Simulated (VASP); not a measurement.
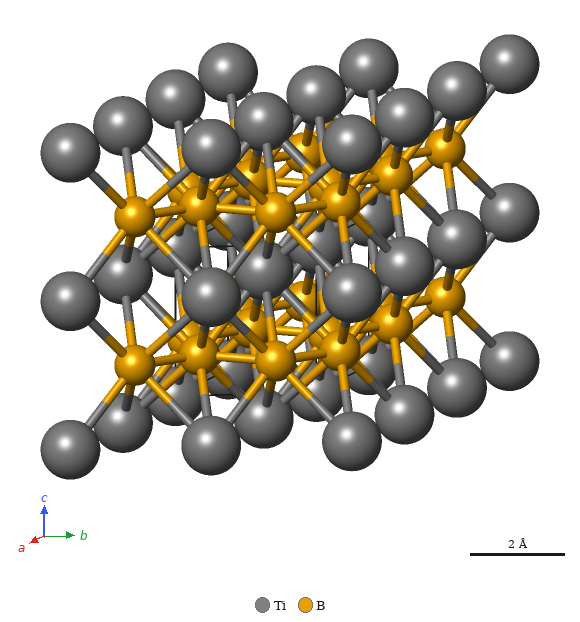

The structure (ball-and-stick view of the cell of the calculation, repeated 3 × 2 × 2, seen slightly off an axis). Near neighbours in the crystal (not all of them lie inside the picture): Ti has 12 B at 2.38 Å; B has 3 B at 1.75 Å and 6 Ti at 2.38 Å.

**Efg calculation, with input and output: TiB2**

The run: efg calculation of TiB2 (P6/mmm, 3 atoms in the cell). Method and program: Kohn-Sham DFT of a periodic cell, PBEsol, VASP PAW PBE potentials, recommended, no spin polarisation (VASP 6.6.1).

The structure derives from an entry of the Crystallography Open Database.

OSZICAR:
```
N       E                     dE             d eps       ncg     rms          rms(c)
DAV:   1     0.878158189731E+02    0.87816E+02   -0.67267E+03  2995   0.110E+03
DAV:   2    -0.249123888630E+02   -0.11273E+03   -0.10965E+03  3134   0.316E+02
DAV:   3    -0.306444101745E+02   -0.57320E+01   -0.56721E+01  3978   0.722E+01
DAV:   4    -0.308066374366E+02   -0.16223E+00   -0.16170E+00  3706   0.116E+01
DAV:   5    -0.308126470061E+02   -0.60096E-02   -0.60094E-02  4336   0.182E+00    0.168E+01
DAV:   6    -0.257371708020E+02    0.50755E+01   -0.25557E+01  3951   0.587E+01    0.393E+00
DAV:   7    -0.257621659890E+02   -0.24995E-01   -0.15350E+00  3364   0.139E+01    0.333E+00
DAV:   8    -0.257645253481E+02   -0.23594E-02   -0.16579E-01  4179   0.366E+00    0.768E-01
DAV:   9    -0.257532674225E+02    0.11258E-01   -0.86434E-02  4104   0.368E+00    0.323E-01
DAV:  10    -0.257522037533E+02    0.10637E-02   -0.58629E-03  3786   0.102E+00    0.497E-02
DAV:  11    -0.257522172595E+02   -0.13506E-04   -0.22608E-04  3774   0.184E-01    0.435E-02
DAV:  12    -0.257522029393E+02    0.14320E-04   -0.11879E-04  3847   0.147E-01    0.893E-03
DAV:  13    -0.257522005170E+02    0.24223E-05   -0.10008E-05  3846   0.426E-02    0.697E-04
DAV:  14    -0.257522006378E+02   -0.12084E-06   -0.14000E-07  2498   0.388E-03    0.553E-04
DAV:  15    -0.257522006347E+02    0.31200E-08   -0.22781E-08  1647   0.189E-03
   1 F= -.25752201E+02 E0= -.25750387E+02  d E =-.362669E-02
```

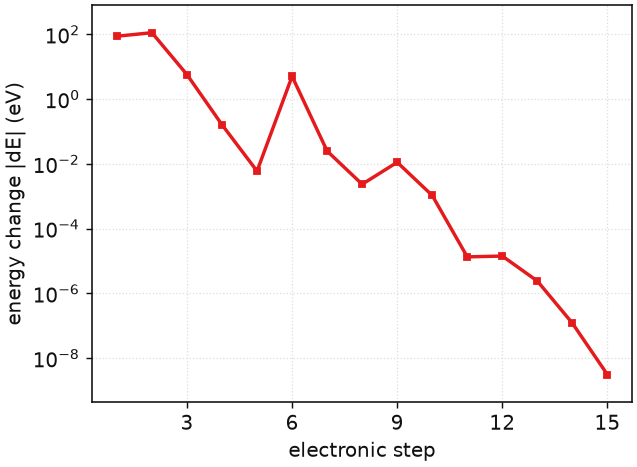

Convergence of the self-consistent field: energy change |dE| against the electronic step. It takes 15 electronic steps. The density is held fixed in the first few steps, and dE rises again when its update begins.

Parts of OUTCAR:
```
PREC = Accurate
   ENCUT = 300
   EDIFF = 1E-7
   ISMEAR = -1
   LREAL = False
   LASPH = True
   NELM = 60
   ISIF = 2
   GGA = PS

 ion  position               nearest neighbor table
   1  0.000  0.000  0.000-   2 2.38   3 2.38   2 2.38   3 2.38   2 2.38   2 2.38   3 2.38   3 2.38
                             3 2.38   3 2.38   2 2.38   2 2.38
   2  0.333  0.667  0.500-   3 1.75   3 1.75   3 1.75   1 2.38   1 2.38   1 2.38   1 2.38   1 2.38
                             1 2.38
   3  0.667  0.333  0.500-   2 1.75   2 1.75   2 1.75   1 2.38   1 2.38   1 2.38   1 2.38   1 2.38
                             1 2.38

  LATTYP: Found a hexagonal cell.
 ALAT       =     3.0292000000
 C/A-ratio  =     1.0657599366

  Lattice vectors:

 A1 = (   3.0292000000,   0.0000000000,   0.0000000000)
 A2 = (  -1.5146000000,   2.6233641531,   0.0000000000)
 A3 = (   0.0000000000,   0.0000000000,   3.2284000000)

Analysis of symmetry for initial positions (statically):
=====================================================================
 Subroutine PRICEL returns:
 Original cell was already a primitive cell.

 Routine SETGRP: Setting up the symmetry group for a
 hexagonal supercell.

 Subroutine GETGRP returns: Found 24 space group operations
 (whereof 24 operations were pure point group operations)
 out of a pool of 24 trial point group operations.

The static configuration has the point symmetry D_6h.

Analysis of symmetry for dynamics (positions and initial velocities):
=====================================================================
 Subroutine PRICEL returns:
 Original cell was already a primitive cell.

 Routine SETGRP: Setting up the symmetry group for a
 hexagonal supercell.

 Subroutine GETGRP returns: Found 24 space group operations
 (whereof 24 operations were pure point group operations)
 out of a pool of 24 trial point group operations.

The dynamic configuration has the point symmetry D_6h.

 Subroutine INISYM returns: Found 24 space group operations
 (whereof 24 operations are pure point group operations),
 and found     1 'primitive' translations

----------------------------------------------------------------------------------------

                                     Primitive cell

  volume of cell :      25.6551

  direct lattice vectors                    reciprocal lattice vectors
     3.029200000  0.000000000  0.000000000     0.330120164  0.190594965  0.000000000
    -1.514600000  2.623364153  0.000000000     0.000000000  0.381189931  0.000000000
     0.000000000  0.000000000  3.228400000     0.000000000  0.000000000  0.309750960

  length of vectors
     3.029200000  3.029200000  3.228400000     0.381189931  0.381189931  0.309750960

  position of ions in fractional coordinates (direct lattice)
     0.000000000  0.000000000  0.000000000
     0.333333333  0.666666667  0.500000000
     0.666666667  0.333333333  0.500000000

  ion indices of the primitive-cell ions
   primitive index   ion index
                 1           1
                 2           2
                 3           3

----------------------------------------------------------------------------------------

 KPOINTS: regular mesh

Automatic generation of k-mesh.
 Grid dimensions read from file:
 generate k-points for:   12   12   10

 Generating k-lattice:

  Cartesian coordinates                     Fractional coordinates (reciprocal lattice)
     0.027510014  0.015882914  0.000000000     0.083333333  0.000000000  0.000000000
     0.000000000  0.031765828  0.000000000     0.000000000  0.083333333  0.000000000
     0.000000000  0.000000000  0.030975096     0.000000000  0.000000000  0.100000000

  Length of vectors
     0.031765828  0.031765828  0.030975096

  Shift w.r.t. Gamma in fractional coordinates (k-lattice)
     0.000000000  0.000000000  0.000000000

 Subroutine IBZKPT returns following result:
 ===========================================

 Found    114 irreducible k-points:

 Following reciprocal coordinates:
            Coordinates               Weight
  0.000000  0.000000  0.000000      1.000000
  0.083333 -0.000000  0.000000      6.000000
  0.166667 -0.000000  0.000000      6.000000
  0.250000 -0.000000  0.000000      6.000000
  0.333333 -0.000000  0.000000      6.000000
  0.416667 -0.000000  0.000000      6.000000
  0.500000 -0.000000  0.000000      3.000000
  0.083333  0.083333  0.000000      6.000000
  0.166667  0.083333  0.000000     12.000000
  0.250000  0.083333  0.000000     12.000000
  0.333333  0.083333  0.000000     12.000000
  0.416667  0.083333  0.000000     12.000000
  0.166667  0.166667  0.000000      6.000000
  0.250000  0.166667  0.000000     12.000000
  0.333333  0.166667  0.000000     12.000000
  0.416667  0.166667  0.000000      6.000000
  0.250000  0.250000  0.000000      6.000000
  0.333333  0.250000  0.000000     12.000000
  0.333333  0.333333  0.000000      2.000000
  0.000000  0.000000  0.100000      2.000000
  0.083333 -0.000000  0.100000     12.000000
  0.166667 -0.000000  0.100000     12.000000
  0.250000 -0.000000  0.100000     12.000000
  0.333333 -0.000000  0.100000     12.000000
 [... further k-points ...]
   k-points           NKPTS =    114   k-points in BZ     NKDIM =    114   number of bands    NBANDS=     13
   number of dos      NEDOS =    301   number of ions     NIONS =      3
   total plane-waves  NPLWV =   5832
   dimension x,y,z NGX =    18 NGY =   18 NGZ =   18
   dimension x,y,z NGXF=    36 NGYF=   36 NGZF=   36
   ions per type =               1   2
   NGX,Y,Z   is equivalent  to a cutoff of   9.88,  9.88,  9.27 a.u.
   NGXF,Y,Z  is equivalent  to a cutoff of  19.76, 19.76, 18.54 a.u.
 SYSTEM =  unknown system
   PREC   = accura    normal or accurate (medium, high low for compatibility)
   ISTART =      0    job   : 0-new  1-cont  2-samecut
   ICHARG =      2    charge: 1-file 2-atom 10-const
   ISPIN  =      1    spin polarized calculation?
   LNONCOLLINEAR =      F non collinear calculations
   LSORBIT =      F    spin-orbit coupling
   LASPH  =      T    aspherical Exc in radial PAW
   ENCUT  =  300.0 eV  22.05 Ry    4.70 a.u.   4.28  4.28  4.56*2*pi/ulx,y,z
   NELM   =     60;   NELMIN=  2; NELMDL= -5     # of ELM steps
   EDIFF  = 0.1E-06   stopping-criterion for ELM
   LREAL  =      F    real-space projection
   EDIFFG = 0.1E-05   stopping-criterion for IOM
   NSW    =      0    number of steps for IOM
   IBRION =     -1    ionic relax: 0-MD 1-quasi-New 2-CG
   NFREE  =      0    steps in history (QN), initial steepest desc. (CG)
   ISIF   =      2    stress and relaxation
   ISYM   =      2    0-nonsym 1-usesym 2-fastsym
   POTIM  = 0.5000    time-step for ionic-motion
   TEBEG  =    0.0;   TEEND  =   0.0 temperature during run
   PSTRESS=    0.0 pullay stress
   NELECT =      18.0000    total number of electrons
   NUPDOWN=      -1.0000    fix difference up-down
   EMIN   =  10.00;   EMAX   =-10.00  energy-range for DOS
   EFERMI =   0.00;   METHOD = LEGACY
   ISMEAR =    -1;   SIGMA  =   0.05  broadening in eV -4-tet -1-fermi 0-gaus
   EFERMI_NEDOS =   21; number of points for ismear=-14 and -15
   IALGO  =     38    algorithm
   IMIX   =      4    mixing-type and parameters
     AMIX     =   0.40;   BMIX     =  1.00
     AMIX_MAG =   1.60;   BMIX_MAG =  1.00
  volume/ion in A,a.u.               =       8.55        57.71
  Fermi-wavevector in a.u.,A,eV,Ry     =   1.454703  2.748990 28.792122  2.116161
  Thomas-Fermi vector in A             =   2.571823
   LORBIT       =      0    0 simple, 1 ext, 2 COOP (PROOUT), +10 PAW based schemes
   GGA     = PS    functional components
   LHFCALC =     F    Hartree Fock is set to
   AEXX    =    0.0000 exact exchange contribution
   IVDW    =     0    specifies the selected vdW correction
   LEPSILON=     F    determine dielectric tensor
   LRPA    =     F    only Hartree local field effects (RPA)
 non-spin polarized calculation
  energy-cutoff  :      300.00
  volume of cell :       25.66
 maximum number of plane-waves:       327
 NGX is ok and might be reduce to    18
   NGX =  9   NGY =  9   NGZ =  9

 number of electron      18.0000014 magnetization

 Free energy of the ion-electron system (eV)
  ---------------------------------------------------
  ext. energy  EPLUGINS =         0.00000000
  ---------------------------------------------------
  free energy    TOTEN  =       -25.75220063 eV

  energy without entropy =      -25.74857395  energy(sigma->0) =      -25.75038729

 E-fermi :   9.9324     XC(G=0): -12.8746     alpha+bet :-19.6020

 val. band max:        9.9262966428   @ k =   0.0833  -0.0000   0.3000
 cond. band min:       9.9400326984   @ k =   0.0833  -0.0000   0.4000
 fundamental gap:      0.0137360556
 Fermi energy:         9.9324075789

 k-point     1 :       0.0000    0.0000    0.0000
  band No.  band energies     occupation
      1     -46.7512      2.00000
      2     -23.2340      2.00000
      3     -22.9141      2.00000
      4     -22.9141      2.00000
      5      -3.5323      2.00000
      6       7.3243      2.00000
      7       7.3243      2.00000
      8       7.6114      2.00000
      9       7.7729      2.00000
     10      11.8158      0.00000
     11      11.8158      0.00000
     12      13.6019      0.00000
     13      13.6019      0.00000

 k-point     2 :       0.0833   -0.0000    0.0000
  band No.  band energies     occupation
      1     -46.7474      2.00000
      2     -23.2288      2.00000
      3     -22.9420      2.00000
      4     -22.9200      2.00000
      5      -3.3987      2.00000
      6       6.9437      2.00000
      7       7.3050      2.00000
      8       7.5054      2.00000
      9       7.8410      2.00000
     10      11.7759      0.00000
     11      12.0480      0.00000
     12      13.0809      0.00000
     13      13.1699      0.00000

 k-point     3 :       0.1667   -0.0000    0.0000
  band No.  band energies     occupation
      1     -46.7370      2.00000
      2     -23.2158      2.00000
      3     -23.0191      2.00000
      4     -22.9375      2.00000
      5      -3.0062      2.00000
      6       5.9618      2.00000
      7       7.2223      2.00000
      8       7.2605      2.00000
      9       7.9942      2.00000
     10      11.6685      0.00000
     11      12.3372      0.00000
     12      12.6158      0.00000
     13      12.6425      0.00000

 k-point     4 :       0.2500   -0.0000    0.0000
  band No.  band energies     occupation
      1     -46.7228      2.00000
      2     -23.1981      2.00000
      3     -23.1230      2.00000
      4     -22.9613      2.00000
      5      -2.3756      2.00000
      6       4.6817      2.00000
      7       7.0102      2.00000
      8       7.0684      2.00000
      9       8.0537      2.00000
     10      11.5265      0.00000
     11      12.0199      0.00000
     12      12.4231      0.00000
     13      13.2135      0.00000

 k-point     5 :       0.3333   -0.0000    0.0000
  band No.  band energies     occupation
      1     -46.7085      2.00000
      2     -23.2257      2.00000
      3     -23.1804      2.00000
      4     -22.9850      2.00000
      5      -1.5345      2.00000
      6       3.3054      2.00000
      7       6.8269      2.00000
      8       6.8836      2.00000
      9       7.9125      2.00000
     10      11.3893      0.00000
     11      12.2886      0.00000
     12      12.4688      0.00000
     13      13.4784      0.00000

 [... the levels of 18 k-points are left out ...]

 k-point    24 :       0.3333   -0.0000    0.1000
  band No.  band energies     occupation
      1     -46.7071      2.00000
      2     -23.2235      2.00000
      3     -23.1978      2.00000
      4     -22.9830      2.00000
      5      -1.4491      2.00000
      6       3.3156      2.00000
      7       6.6373      2.00000
      8       6.7564      2.00000
      9       7.9813      2.00000
     10      11.4388      0.00000
     11      12.0352      0.00000
     12      12.6517      0.00000
     13      13.6272      0.00000

 [... further k-points ...]

------------------------ aborting loop because EDIFF is reached ----------------------------------------

  FORCE on cell =-STRESS in cart. coord.  units (eV):
  Direction    XX          YY          ZZ          XY          YZ          ZX
  --------------------------------------------------------------------------------------
  -------------------------------------------------------------------------------------
  Total       -0.8765618     -0.8765618     -1.2622875      0.0000000      0.0000000      0.0000000
  in kB      -54.7418206    -54.7418206    -78.8306291      0.0000000      0.0000000      0.0000000
  external PRESSURE =     -62.7714234 kB  Pullay stress =       0.0000000 kB

 VOLUME and BASIS-vectors are now :
 -----------------------------------------------------------------------------
  energy-cutoff  :      300.00
  volume of cell :       25.66
      direct lattice vectors                 reciprocal lattice vectors
     3.029200000  0.000000000  0.000000000     0.330120164  0.190594965  0.000000000
    -1.514600000  2.623364153  0.000000000     0.000000000  0.381189931  0.000000000
     0.000000000  0.000000000  3.228400000     0.000000000  0.000000000  0.309750960

 POSITION                                       TOTAL-FORCE (eV/Angst)
 -----------------------------------------------------------------------------------
      0.00000      0.00000      0.00000         0.000000      0.000000      0.000000
     -0.00000      1.74891      1.61420        -0.000000     -0.000000      0.000000
      1.51460      0.87445      1.61420         0.000000     -0.000000      0.000000
 -----------------------------------------------------------------------------------
    total drift:                               -0.000000      0.000000     -0.000000

  FREE ENERGIE OF THE ION-ELECTRON SYSTEM (eV)
  ---------------------------------------------------
  free  energy   TOTEN  =       -25.7522006347 eV

  energy  without entropy=      -25.7485739486  energy(sigma->0) =      -25.75038729

 Electric field gradients (V/A^2)
---------------------------------------------------------------------
 ion       V_xx      V_yy      V_zz      V_xy      V_xz      V_yz
---------------------------------------------------------------------
   1      -9.159    -9.162    18.320    -0.003    -0.000     0.000
   2      -2.271    -2.271     4.542    -0.000     0.000     0.000
   3      -2.271    -2.271     4.542    -0.000     0.000     0.000
---------------------------------------------------------------------

 Electric field gradients after diagonalization (V/A^2)
 (convention: |V_zz| > |V_xx| > |V_yy|)
----------------------------------------------------------------------
 ion       V_xx      V_yy      V_zz     asymmetry (V_yy - V_xx)/ V_zz
----------------------------------------------------------------------
   1      -9.163    -9.157    18.320       0.000
   2      -2.271    -2.271     4.542       0.000
   3      -2.271    -2.271     4.542       0.000
----------------------------------------------------------------------

           NMR quadrupolar parameters

 Cq : quadrupolar parameter    Cq=e*Q*V_zz/h
 eta: asymmetry parameters     (V_yy - V_xx)/ V_zz
 Q  : nuclear electric quadrupole moment in mb (millibarn)
----------------------------------------------------------------------
 ion       Cq(MHz)       eta       Q (mb)
----------------------------------------------------------------------
   1       0.044       0.000       1.000
   2       0.011       0.000       1.000
   3       0.011       0.000       1.000
----------------------------------------------------------------------
```

CONTCAR:
```
TiB2
   1.00000000000000
     3.0291999999999999    0.0000000000000000    0.0000000000000000
    -1.5145999999999999    2.6233641530999998    0.0000000000000000
     0.0000000000000000    0.0000000000000000    3.2284000000000002
  Ti              B
     1     2
Direct
     0.0000000000000000    0.0000000000000000    0.0000000000000000
     0.3333333332999970    0.6666666667000030    0.5000000000000000
     0.6666666667000030    0.3333333332999970    0.5000000000000000

  0.00000000E+00  0.00000000E+00  0.00000000E+00
  0.00000000E+00  0.00000000E+00  0.00000000E+00
  0.00000000E+00  0.00000000E+00  0.00000000E+00
```

The run was set up as follows.

INCAR:
```
  PREC = Accurate
  ENCUT = 300
  EDIFF = 1E-7
  ISMEAR = -1
  SIGMA = 0.05
  LREAL = False
  LASPH = True
  NELM = 60
  ALGO = Normal
  ISIF = 2
  LWAVE = False
  LCHARG = False
  GGA = PS
  LEFG = True
```

KPOINTS:
```
regular mesh
0
Gamma
  12 12 10
```

POSCAR:
```
TiB2
1.0
    3.0292000000      0.0000000000      0.0000000000
   -1.5146000000      2.6233641531      0.0000000000
    0.0000000000      0.0000000000      3.2284000000
Ti B
1 2
Direct
    0.0000000000      0.0000000000      0.0000000000
    0.3333333333      0.6666666667      0.5000000000
    0.6666666667      0.3333333333      0.5000000000
```

Command:
```bash
cat potpaw_PBE.64/Ti_sv/POTCAR potpaw_PBE.64/B/POTCAR > POTCAR
mpirun -np 1 vasp_std > vasp.out
```

Summary:

| quantity | value |
| --- | --- |
| outcome | converged |
| space group (tolerance 0.01 Å) | P6/mmm (191) |
| electrons treated | 18 |
| free energy | −25.7522 eV |
| Fermi energy of the self-consistent step | 9.932 eV |
| gap on the k-point mesh | none (metallic) |
| pressure | −6.28 GPa |
| largest force (length of the vector) | under 0.001 eV/Å |
| hardware | 1 thread of Intel Xeon (Granite Rapids), 64 GiB of memory available, shared host |
| wall time | 8.3 s |
| peak memory | 0.13 GiB |

Notes:

The cell is under a tension of 6.3 GPa at this level, so it is not at its equilibrium volume.

Checking the settings:

There is a fault in the input of the VASP run above. ENCUT = 300 eV lies below the default cutoff (ENMAX) of the B potential. An incomplete basis shows most in the stress, where it acts as a false pressure (Pulay stress), and so also in a relaxed cell. The usual choice for stresses is about 1.3 times the largest ENMAX.

The run was repeated with this line in the INCAR, and nothing else changed:

```
ENCUT = 420
```

|  | first run | second run |
| --- | --- | --- |
| pressure (GPa) | -6.28 | -4.98 |

With the change the pressure rises by 1.30 GPa. As far as this setting goes, the second run's values are the better ones. The other settings and the input cell are as before, and weren't tested.

Both runs used VASP 6.6.1, the later one in a build with local bug fixes that don't change this comparison. The second took 24 s on one core of an Intel Xeon Platinum 8375C, on a shared host.
